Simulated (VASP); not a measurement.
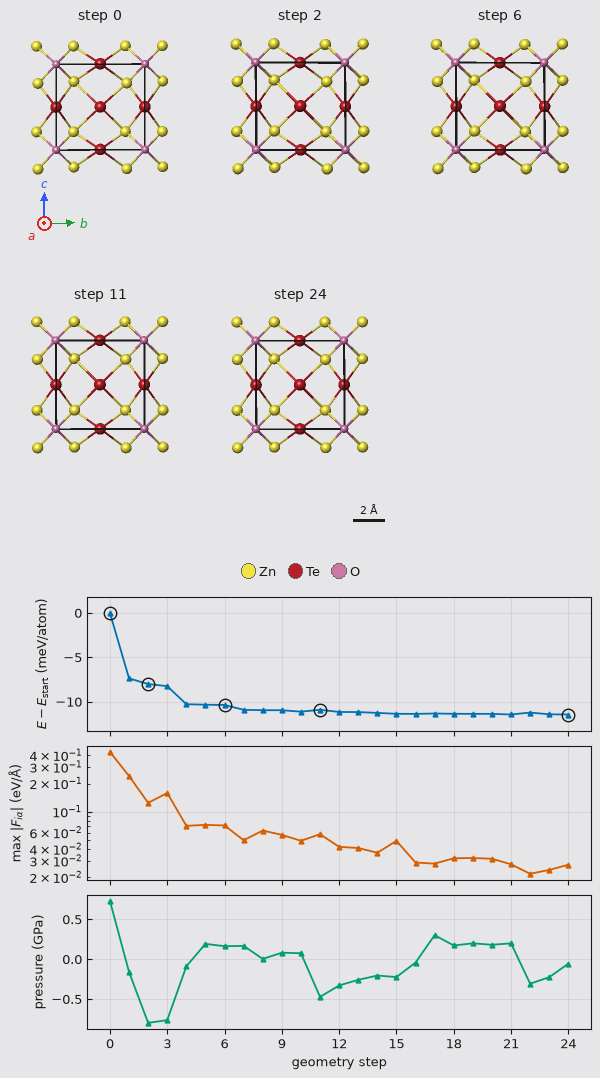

Frames of a relaxation of crystalline Zn$_{4}$Te$_{3}$O (a generated structure, set up in P1), marked on the history of the run. Style: ball-and-stick. Shown: the cell of the calculation, along the a axis.

The run lets cell and atoms move.

Computed with Kohn-Sham DFT of a periodic cell, PBE, VASP PAW PBE potentials, recommended in VASP.

Input
```
SYSTEM = Zn4Te3O
ALGO     = Fast           ! electronic algorithm
EDIFF    = 1E-5           ! SCF threshold, eV
EDIFFG   = -0.03          ! ionic threshold
ENCUT    = 520            ! plane-wave cutoff, eV
GGA      = PE             ! functional
IBRION   = 2              ! ionic algorithm
ISIF     = 3              ! what is computed and relaxed
ISMEAR   = 0              ! smearing method
ISYM     = 0            
KPAR     = 2            
LASPH    = .TRUE.         ! aspherical terms in the spheres
LCHARG   = .FALSE.        ! write CHGCAR
LREAL    = Auto         
LWAVE    = .FALSE.        ! write WAVECAR
NELM     = 80             ! most SCF steps
NSW      = 110            ! ionic steps
PREC     = Normal         ! precision mode
SIGMA    = 0.15           ! smearing width, eV
```

Command:
```bash
cat potpaw_PBE.64/Zn/POTCAR potpaw_PBE.64/Te/POTCAR potpaw_PBE.64/O/POTCAR > POTCAR
mpirun -np 2 vasp_std > vasp.out
```

> What happens along the run?

The atom that moves furthest relative to the cell is a Zn atom (0.077 Å along [1 −3 3]). Largest moves by element: Zn 0.077 Å, Te 0.043 Å, O 0.038 Å. The drawn cell changes as follows: a 5.850 → 5.793 Å (−1.0 %), b 5.844 → 5.797 Å (−0.8 %), c 5.636 → 5.806 Å (+3.0 %), α 89.7° → 90.1°, γ 90.7° → 90.1°; the volume changes by +1.2 %. Among the contacts that change: Te–Zn 2.753 → 2.672 Å, Te–Zn 2.591 → 2.668 Å, O–Zn 2.031 → 2.106 Å, Te–Zn 2.728 → 2.669 Å. Bond angles that change, for instance: Zn–Te–Zn 97.5° → 101.6°, Te–Zn–Te 105.0° → 101.3°, Zn–Te–Zn 98.9° → 102.3°. The space group stays P1 (No. 1). The energy falls by 11.4 meV per atom in 24 geometry steps. The largest force component goes from 0.43 to 0.027 eV/Å. The pressure goes from 0.73 to −0.06 GPa. From step 0 to 2: Zn and Te atoms move most (0.04 Å), volume +2.8 %, energy −8.0 meV per atom. From step 2 to 6: a Zn atom moves most (0.02 Å), volume −2.0 %, energy −2.4 meV per atom. From step 6 to 11: a Zn atom moves most (0.02 Å), volume +1.3 %, energy −0.5 meV per atom. From step 11 to 24: volume −0.8 %, energy −0.5 meV per atom.

The PBE cell relaxation behind this (8 atoms in its input) took 18 min of wall time on 2 MPI ranks of Intel Xeon Platinum 8488C (Sapphire Rapids). The host was shared, so the time is rough.

Follow-up:

There is a warning in the output of the VASP run above:

```
You have a (more or less) 'small supercell' and for smaller cells
it is recommended to use the reciprocal-space projection scheme!
The real-space optimization is not efficient for small cells and it
is also less accurate ...
Therefore, set LREAL=.FALSE. in the INCAR file.
```

LREAL = Auto evaluates the projectors on a real-space grid. That approximation is meant to save time in large cells, and LREAL = .FALSE. avoids its error.

The run was repeated with this line in the INCAR, all else as before:

```
LREAL = .FALSE.
```

The warning no longer appears.

|  | first run | second run |
| --- | --- | --- |
| relaxed length of the first cell vector (Å) | 5.793 | 5.789 |
| relaxed length of the second cell vector (Å) | 5.797 | 5.791 |
| relaxed length of the third cell vector (Å) | 5.806 | 5.801 |

Here the values hardly move, which could only be known by checking. The table's cell vectors are those of the input file, which needn't be the axes named or drawn above.

Both runs used VASP 6.6.1, the later one in a build with local bug fixes. The second took 11 min on one core of an Intel Xeon 6975P-C, on a shared host.
